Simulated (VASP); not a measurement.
# Zn4Te3O: geometry relaxation (part 2 of 4)

The same run, continued: Zn4Te3O (P1, 8 atoms in the cell); Kohn-Sham DFT of a periodic cell, PBE, VASP PAW PBE potentials, recommended, no spin polarisation (VASP 6.6.1); cutoff 520 eV, 6×6×6 k-mesh, Gaussian smearing of 0.15 eV. The structure was built on a prototype by a generator; it need not be a known phase.

Geometry of the input (Å; fractional positions):
```
-2.9167  2.9988  5.5402
2.9653  -2.9968  5.5642
2.8396  2.9198  -5.5392
Zn 0.6562  0.7078  0.5783
Zn 0.0946  0.1229  0.4054
Zn 0.3050  0.9002  0.0194
Zn 0.9083  0.2900  0.9989
Te 0.4851  0.5083  0.0048
Te 0.2501  0.7736  0.5058
Te 0.7539  0.2551  0.5307
O  0.0033  0.0089  0.0110
```

## OSZICAR, continued
```
       N       E                     dE             d eps       ncg     rms          rms(c)
DAV:   1    -0.235856155834E+02   -0.22493E-01   -0.17967E+00 11789   0.964E+00    0.120E+00
RMM:   2    -0.235665685665E+02    0.19047E-01   -0.12480E-01  9632   0.273E+00    0.441E-01
RMM:   3    -0.235648599509E+02    0.17086E-02   -0.10471E-02  9632   0.615E-01    0.224E-01
RMM:   4    -0.235641346298E+02    0.72532E-03   -0.35458E-03  9636   0.366E-01    0.125E-01
RMM:   5    -0.235640742906E+02    0.60339E-04   -0.71231E-04  9634   0.206E-01    0.842E-02
RMM:   6    -0.235640654960E+02    0.87946E-05   -0.21599E-04  9636   0.896E-02    0.299E-02
RMM:   7    -0.235640513962E+02    0.14100E-04   -0.11583E-04  9576   0.630E-02    0.202E-02
RMM:   8    -0.235640504054E+02    0.99079E-06   -0.15520E-05  5612   0.221E-02
  18 F= -.23564050E+02 E0= -.23563638E+02  d E =-.931147E-03
       N       E                     dE             d eps       ncg     rms          rms(c)
DAV:   1    -0.235649000377E+02   -0.84864E-03   -0.64994E-02 11942   0.186E+00    0.226E-01
RMM:   2    -0.235642120930E+02    0.68794E-03   -0.43685E-03  9632   0.524E-01    0.848E-02
RMM:   3    -0.235641453249E+02    0.66768E-04   -0.35470E-04  9632   0.108E-01    0.425E-02
RMM:   4    -0.235641156506E+02    0.29674E-04   -0.11779E-04  9523   0.661E-02    0.234E-02
RMM:   5    -0.235641126419E+02    0.30087E-05   -0.24584E-05  5399   0.384E-02
  19 F= -.23564113E+02 E0= -.23563690E+02  d E =-.993384E-03
       N       E                     dE             d eps       ncg     rms          rms(c)
DAV:   1    -0.235653329714E+02   -0.12173E-02   -0.16631E-01  9722   0.230E+00    0.252E-01
RMM:   2    -0.235649103367E+02    0.42263E-03   -0.39227E-03  9632   0.491E-01    0.133E-01
RMM:   3    -0.235646523612E+02    0.25798E-03   -0.63714E-04  9632   0.156E-01    0.549E-02
RMM:   4    -0.235646126286E+02    0.39733E-04   -0.18744E-04  9637   0.893E-02    0.250E-02
RMM:   5    -0.235646130751E+02   -0.44659E-06   -0.37032E-05  6476   0.457E-02
  20 F= -.23564613E+02 E0= -.23564191E+02  d E =-.500433E-03
```

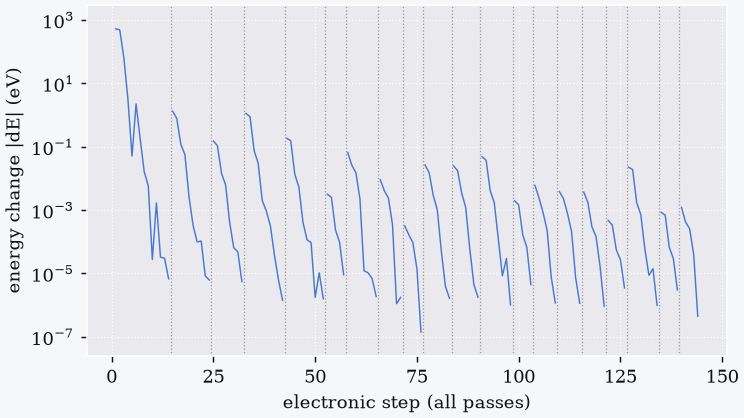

**Figure 1.** Convergence of the self-consistent field: energy change |dE| against the electronic step. Each stretch between dotted lines is the SCF of one geometry step of a relaxation. The 20 ionic steps take 5 to 14 electronic steps each. The density is held fixed in the first few steps, and dE rises again when its update begins.

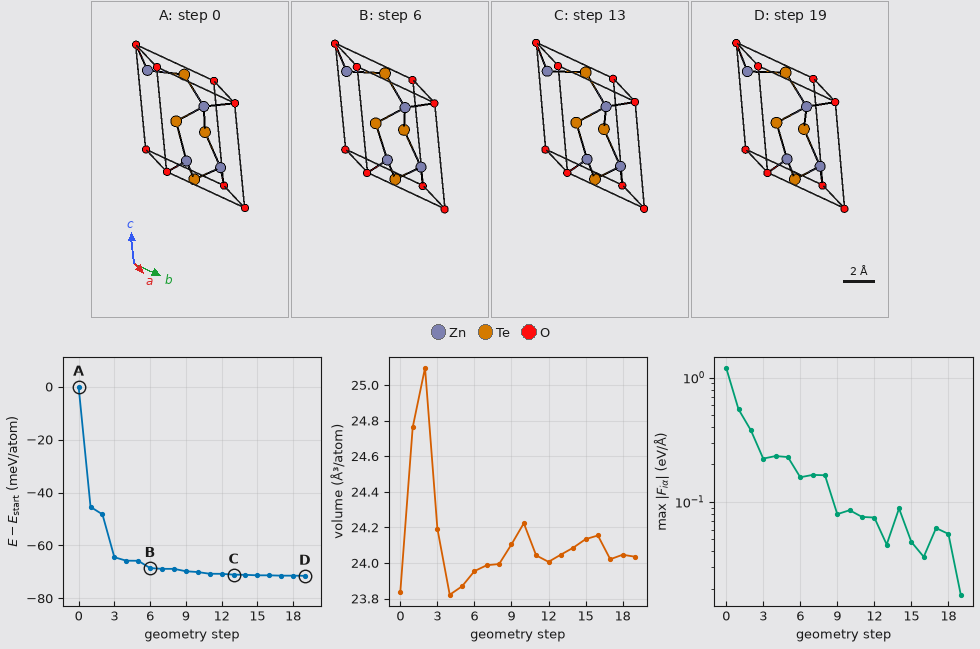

**Figure 2.** Frames of the relaxation (ball-and-stick view of the reduced cell, seen slightly off an axis) above the curves, on which the letters mark them (steps are counted from 0).

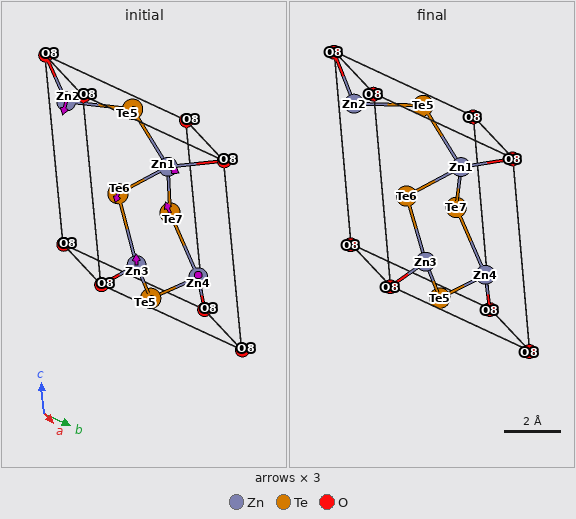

**Figure 3.** Before (left) and after (right) the relaxation, at one scale (ball-and-stick view of the reduced cell, seen slightly off an axis). The pink arrows give the displacements (without the part carried along by the change of the cell), magnified 3 times. The energy falls by 71.5 meV per atom in 19 geometry steps. The largest force component goes from 1.2 to 0.018 eV/Å. The largest moves relative to the cell, 0.19 Å, are those of Zn1 and Zn2. By element the largest moves are Zn 0.19 Å, Te 0.16 Å, O 0.04 Å. The volume changes by +0.8 %, with a 5.805 → 5.827 Å (+0.4 %), b 5.919 → 5.824 Å (−1.6 %), c 6.875 → 7.002 Å (+1.8 %), α 114.8° → 114.6°, β 113.8° → 114.5°, γ 91.5° → 90.0°. Among the contacts that change: Zn1–Te7 2.886 → 2.653 Å, Zn4–Te5 2.930 → 2.753 Å, Zn1–Te6 2.494 → 2.650 Å, Zn1–Te5 2.596 → 2.744 Å. Among the angles that change: Te7–Zn1–O8 107.8° → 118.9°, Zn1–O8–Zn4 102.4° → 110.3°, Te5–Zn2–O8 125.0° → 117.1°. The space group stays P1 (No. 1). (Atoms are counted from 1 in the order of the input.)

## Parts of OUTCAR
```
EDIFF = 1E-5
   EDIFFG = -0.03
   ENCUT = 520
   GGA = PE
   IBRION = 2
   ISIF = 3
   ISMEAR = 0
   ISYM = 0
   LASPH = True
   LREAL = Auto
   NELM = 80
   NSW = 110
   PREC = Normal

 ion  position               nearest neighbor table
   1  0.656  0.708  0.578-   8 2.15   6 2.49   5 2.60   7 2.89
   2  0.095  0.123  0.405-   8 1.92   5 2.65   6 2.72   7 2.75
   3  0.305  0.900  0.019-   8 2.00   5 2.65   7 2.69   6 2.80
   4  0.908  0.290  0.999-   8 1.93   7 2.51   6 2.79   5 2.93
   5  0.485  0.508  0.005-   1 2.60   3 2.65   2 2.65   4 2.93
   6  0.250  0.774  0.506-   1 2.49   2 2.72   4 2.79   3 2.80
   7  0.754  0.255  0.531-   4 2.51   3 2.69   2 2.75   1 2.89
   8  0.003  0.009  0.011-   2 1.92   4 1.93   3 2.00   1 2.15

IMPORTANT INFORMATION: All symmetrisations will be switched off!
NOSYMM: (Re-)initialisation of all symmetry stuff for point group C_1.

----------------------------------------------------------------------------------------

                                     Primitive cell

  volume of cell :     190.7196

  direct lattice vectors                    reciprocal lattice vectors
    -2.916672050  2.998812180  5.540214540     0.001854454  0.168967978  0.090015576
     2.965272730 -2.996815240  5.564224240     0.171912685  0.002222456  0.089301270
     2.839623320  2.919766510 -5.539185740     0.174544572  0.171231863 -0.000794720

  length of vectors
     6.942177431  6.980998162  6.875396406     0.191458666  0.193735974  0.244513374

  position of ions in fractional coordinates (direct lattice)
     0.656240870  0.707849770  0.578303930
     0.094571590  0.122895700  0.405353520
     0.304981100  0.900176630  0.019420130
     0.908267190  0.290049440  0.998893890
     0.485145760  0.508331240  0.004767970
     0.250093420  0.773577620  0.505786880
     0.753869850  0.255149820  0.530743340
     0.003309120  0.008891230  0.011019640

  ion indices of the primitive-cell ions
   primitive index   ion index
                 1           1
                 2           2
                 3           3
                 4           4
                 5           5
                 6           6
                 7           7
                 8           8

----------------------------------------------------------------------------------------

 KPOINTS: k-points

Automatic generation of k-mesh.
 Grid dimensions read from file:
 generate k-points for:    6    6    6

 Generating k-lattice:

  Cartesian coordinates                     Fractional coordinates (reciprocal lattice)
     0.000309076  0.028161330  0.015002596     0.166666667  0.000000000  0.000000000
     0.028652114  0.000370409  0.014883545    -0.000000000  0.166666667  0.000000000
     0.029090762  0.028538644 -0.000132453     0.000000000 -0.000000000  0.166666667

  Length of vectors
     0.031909778  0.032289329  0.040752229

  Shift w.r.t. Gamma in fractional coordinates (k-lattice)
     0.000000000  0.000000000  0.000000000

 Subroutine IBZKPT returns following result:
 ===========================================

 Found    112 irreducible k-points:

 Following reciprocal coordinates:
            Coordinates               Weight
  0.000000  0.000000  0.000000      1.000000
  0.166667 -0.000000  0.000000      2.000000
  0.333333 -0.000000  0.000000      2.000000
  0.500000  0.000000  0.000000      1.000000
  0.000000  0.166667  0.000000      2.000000
  0.166667  0.166667  0.000000      2.000000
  0.333333  0.166667 -0.000000      2.000000
  0.500000  0.166667  0.000000      2.000000
 -0.333333  0.166667  0.000000      2.000000
 -0.166667  0.166667  0.000000      2.000000
  0.000000  0.333333  0.000000      2.000000
  0.166667  0.333333  0.000000      2.000000
  0.333333  0.333333 -0.000000      2.000000
  0.500000  0.333333 -0.000000      2.000000
 -0.333333  0.333333  0.000000      2.000000
 -0.166667  0.333333  0.000000      2.000000
  0.000000  0.500000  0.000000      1.000000
  0.166667  0.500000  0.000000      2.000000
  0.333333  0.500000 -0.000000      2.000000
  0.500000  0.500000  0.000000      1.000000
 -0.000000  0.000000  0.166667      2.000000
  0.166667  0.000000  0.166667      2.000000
  0.333333  0.000000  0.166667      2.000000
  0.500000  0.000000  0.166667      2.000000
 [... further k-points ...]
   k-points           NKPTS =    112   k-points in BZ     NKDIM =    112   number of bands    NBANDS=     43
   number of dos      NEDOS =    301   number of ions     NIONS =      8
   total plane-waves  NPLWV =  64000
   dimension x,y,z NGX =    40 NGY =   40 NGZ =   40
   dimension x,y,z NGXF=    80 NGYF=   80 NGZF=   80
   ions per type =               4   3   1
   NGX,Y,Z   is equivalent  to a cutoff of   9.58,  9.53,  9.67 a.u.
   NGXF,Y,Z  is equivalent  to a cutoff of  19.16, 19.05, 19.34 a.u.
 SYSTEM =  unknown system
   PREC   = normal    normal or accurate (medium, high low for compatibility)
   ISTART =      0    job   : 0-new  1-cont  2-samecut
   ICHARG =      2    charge: 1-file 2-atom 10-const
   ISPIN  =      1    spin polarized calculation?
   LNONCOLLINEAR =      F non collinear calculations
   LSORBIT =      F    spin-orbit coupling
   LASPH  =      T    aspherical Exc in radial PAW
   ENCUT  =  520.0 eV  38.22 Ry    6.18 a.u.  12.91 12.98 12.78*2*pi/ulx,y,z
   NELM   =     80;   NELMIN=  2; NELMDL= -5     # of ELM steps
   EDIFF  = 0.1E-04   stopping-criterion for ELM
   LREAL  =      T    real-space projection
   EDIFFG = -.3E-01   stopping-criterion for IOM
   NSW    =    110    number of steps for IOM
   IBRION =      2    ionic relax: 0-MD 1-quasi-New 2-CG
   NFREE  =      1    steps in history (QN), initial steepest desc. (CG)
   ISIF   =      3    stress and relaxation
   ISYM   =      0    0-nonsym 1-usesym 2-fastsym
   POTIM  = 0.5000    time-step for ionic-motion
   TEBEG  =    0.0;   TEEND  =   0.0 temperature during run
   PSTRESS=    0.0 pullay stress
   NELECT =      72.0000    total number of electrons
   NUPDOWN=      -1.0000    fix difference up-down
   EMIN   =  10.00;   EMAX   =-10.00  energy-range for DOS
   EFERMI =   0.00;   METHOD = LEGACY
   ISMEAR =     0;   SIGMA  =   0.15  broadening in eV -4-tet -1-fermi 0-gaus
   EFERMI_NEDOS =   21; number of points for ismear=-14 and -15
   IALGO  =     68    algorithm
   IMIX   =      4    mixing-type and parameters
     AMIX     =   0.40;   BMIX     =  1.00
     AMIX_MAG =   1.60;   BMIX_MAG =  1.00
  volume/ion in A,a.u.               =      23.84       160.88
  Fermi-wavevector in a.u.,A,eV,Ry     =   1.183188  2.235902 19.047271  1.399935
  Thomas-Fermi vector in A             =   2.319428
   LORBIT       =      0    0 simple, 1 ext, 2 COOP (PROOUT), +10 PAW based schemes
   GGA     = PE    functional components
   LHFCALC =     F    Hartree Fock is set to
   AEXX    =    0.0000 exact exchange contribution
   IVDW    =     0    specifies the selected vdW correction
   LEPSILON=     F    determine dielectric tensor
   LRPA    =     F    only Hartree local field effects (RPA)
 conjugate gradient relaxation of ions
 non-spin polarized calculation
 RMM-DIIS sequential band-by-band and
 Gauss-broadening in eV      SIGMA  =   0.15
  energy-cutoff  :      520.00
  volume of cell :      190.72
 maximum number of plane-waves:      5164
   NGX = 25   NGY = 25   NGZ = 25

--------------------------------------- Ionic step        1  -------------------------------------------

 number of electron      71.9999969 magnetization

 Free energy of the ion-electron system (eV)
  ---------------------------------------------------
  ext. energy  EPLUGINS =         0.00000000
  ---------------------------------------------------
  free energy    TOTEN  =       -22.99280140 eV

  energy without entropy =      -22.99052007  energy(sigma->0) =      -22.99166073

------------------------ aborting loop because EDIFF is reached ----------------------------------------

  FORCE on cell =-STRESS in cart. coord.  units (eV):
  Direction    XX          YY          ZZ          XY          YZ          ZX
  --------------------------------------------------------------------------------------
  -------------------------------------------------------------------------------------
  Total        2.5208362      1.9581902      1.8837116      0.9495552     -1.0591422     -1.5605593
  in kB       21.1767830     16.4501643     15.8244915      7.9769263     -8.8975336    -13.1097873
  external PRESSURE =      17.8171463 kB  Pullay stress =       0.0000000 kB

 VOLUME and BASIS-vectors are now :
 -----------------------------------------------------------------------------
  energy-cutoff  :      520.00
  volume of cell :      190.72
      direct lattice vectors                 reciprocal lattice vectors
    -2.916672050  2.998812180  5.540214540     0.001854454  0.168967978  0.090015576
     2.965272730 -2.996815240  5.564224240     0.171912685  0.002222456  0.089301270
     2.839623320  2.919766510 -5.539185740     0.174544572  0.171231863 -0.000794720

 POSITION                                       TOTAL-FORCE (eV/Angst)
 -----------------------------------------------------------------------------------
      1.82709      1.53516      4.37102        -0.324714      1.111543     -0.233186
      1.23964      1.09884     -1.03756         0.438104      0.406393     -1.197714
      1.83489     -1.72638      6.59087        -0.248776      0.032330      0.856702
      1.04744      4.77104      1.11284         0.938438     -0.047951      0.569115
      0.10587     -0.05459      5.48987        -0.511193      0.302830      0.541809
      3.00067     -0.09151      2.88828         0.552237     -0.358534     -1.169657
      0.06491      3.04572      2.65643        -0.246172     -1.027781      0.908822
      0.04800      0.01545      0.00677        -0.597924     -0.418830     -0.275891
 -----------------------------------------------------------------------------------
    total drift:                               -0.000700     -0.008957      0.009612

  FREE ENERGIE OF THE ION-ELECTRON SYSTEM (eV)
  ---------------------------------------------------
  free  energy   TOTEN  =       -22.9928013999 eV

  energy  without entropy=      -22.9905200665  energy(sigma->0) =      -22.99166073

--------------------------------------- Ionic step        2  -------------------------------------------

 number of electron      71.9999984 magnetization
```

(Continued in part 3 of 4.)

Timing: the PBE cell relaxation behind this (8 atoms in its input) took 21 min of wall time on 8 MPI ranks of Intel Xeon Platinum 8488C (Sapphire Rapids). The command was `mpirun -np 8 vasp_std > vasp.out`. The host was shared, so the time is rough.

Checking the settings:

There is a warning in the output of the VASP run above:

```
You have a (more or less) 'small supercell' and for smaller cells
it is recommended to use the reciprocal-space projection scheme!
The real-space optimization is not efficient for small cells and it
is also less accurate ...
Therefore, set LREAL=.FALSE. in the INCAR file.
```

LREAL = Auto evaluates the projectors on a real-space grid. That approximation is meant to save time in large cells, and LREAL = .FALSE. avoids its error.

So the calculation was run again with this line in the INCAR, all else as before:

```
LREAL = .FALSE.
```

The warning no longer appears.

|  | first run | second run |
| --- | --- | --- |
| energy per atom, σ → 0 (eV) | -2.9455 | -2.9452 |
| relaxed length of the third cell vector (Å) | 7.002 | 6.995 |

Here the values hardly move, which could only be known by checking. The table's cell vectors are those of the input file, which needn't be the axes named or drawn above.

Both runs used VASP 6.6.1, the later one in a build with local bug fixes. The second took 83 min on one core of an Intel Xeon 6975P-C, on a shared host.
